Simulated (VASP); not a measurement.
System: rocksalt PbS, space group Fm-3m, 2 atoms in the primitive cell; cubic a = 5.931 Å. Starting point: HSE06, VASP PAW PBE potentials, release 64 (Pb_d_GW, S_GW), no spin polarisation, no spin-orbit coupling, 4×4×4 k mesh, 450 eV cutoff, Gaussian smearing of 0.01 eV (VASP 6.6.1). Many-body step: G0W0 with GW iterations 1, cutoff of the response function 100 eV, frequency points 50 and empty bands 118.

In HSE06 the smallest gap over these k points is 0.84 eV, with direct gaps of 0.83 eV at L, 4.02 eV at W and 8.28 eV at X.

Question: What does G0W0 give?

Answer: Over the k points that were corrected, the smallest gap goes from 0.84 eV in HSE06 (direct at L) to 1.43 eV in G0W0 (direct at L), a change of +0.59 eV (+71 %). Counted from the valence top, the lowest empty level moves by +0.59 eV at L, +0.58 eV at W and +0.47 eV at X; over the 8 points that were corrected the shifts run from +0.47 to +0.70 eV: a spread of 0.23 eV on a mean of 0.60 eV, so one scissor shift doesn't describe this level. The top filled level also moves against the valence top, by +0.25 eV at Γ. The quasiparticle weight (renormalisation factor) lies between 0.81 and 0.85 for the top filled and first empty levels.

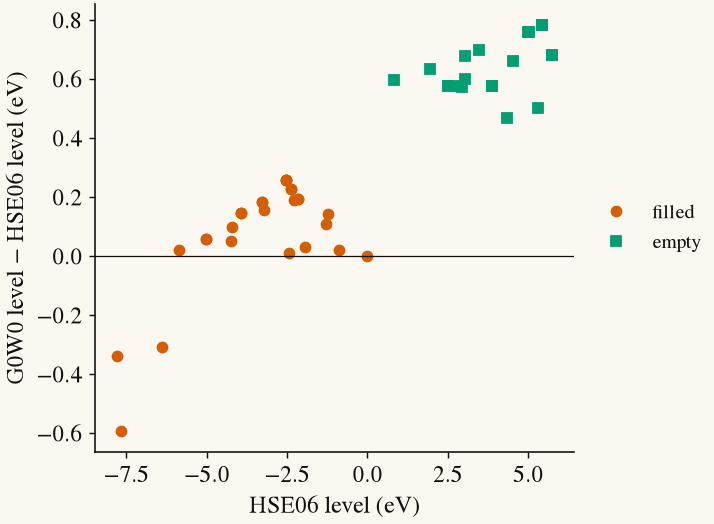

Change of each level from HSE06 to G0W0 against its HSE06 energy, both sets counted from their own valence top.

```
k point  HSE06 direct gap (eV)  G0W0 direct gap (eV)
      L                   0.83                  1.43
      W                   4.02                  4.46
      X                   8.28                  8.60
```

The k mesh is coarse (spacing up to 0.46 Å⁻¹), so the values aren't converged, least of all with exact exchange. Bands, screening cutoff and mesh are small and nothing is extrapolated, so the quasiparticle values aren't converged. The PAW data sets were made with another functional. Spin-orbit coupling is left out, which matters for Pb. The cell was derived from a database entry in an earlier step, so it needn't be the measured one.

The VASP run behind this (2 atoms in its input) took 25 min on one MPI rank of Intel Xeon 6975P-C (Granite Rapids). Launch command: `mpirun -np 1 vasp_std > vasp.out`. The host was shared with other jobs, which can slow a run.

A second look at the settings:

The output of the VASP run above holds a warning:

```
Automatic setting of frequency mesh for GW failed. Frequency mesh
properly not suitable for determining QP energies. Consider
increasing number of kpoints.
```

The frequency grid, with NOMEGA = 50 and OMEGAMAX left to VASP, is too coarse for a Kohn–Sham gap of 0.84 eV. The warning speaks of k-points, but it appears when OMEGAMAX/NOMEGA is more than about half the Kohn–Sham gap, and a denser frequency grid ends it on the same k mesh.

The run was repeated with these lines in the INCAR, all else as before:

```
NOMEGA = 96
OMEGAMAX = 30
```

The warning no longer appears. A third run, with NOMEGA = 192, tests whether that is enough.

|  | first run | second run | third run |
| --- | --- | --- | --- |
| quasiparticle gap (eV) | 1.43 | 0.85 | 0.83 |

The coarse grid made the gap 0.58 eV wider than the second run's. Refining further moves it by only 0.02 eV, so about 0.83 eV is the value to keep from these settings. The k mesh, the bands and the response cutoff are unchanged, so this says nothing about their convergence.

All runs used VASP 6.6.1, the later ones in a build with local bug fixes that don't change this comparison. The second took 58 min on one core of an Intel Xeon Platinum 8375C, on a shared host.
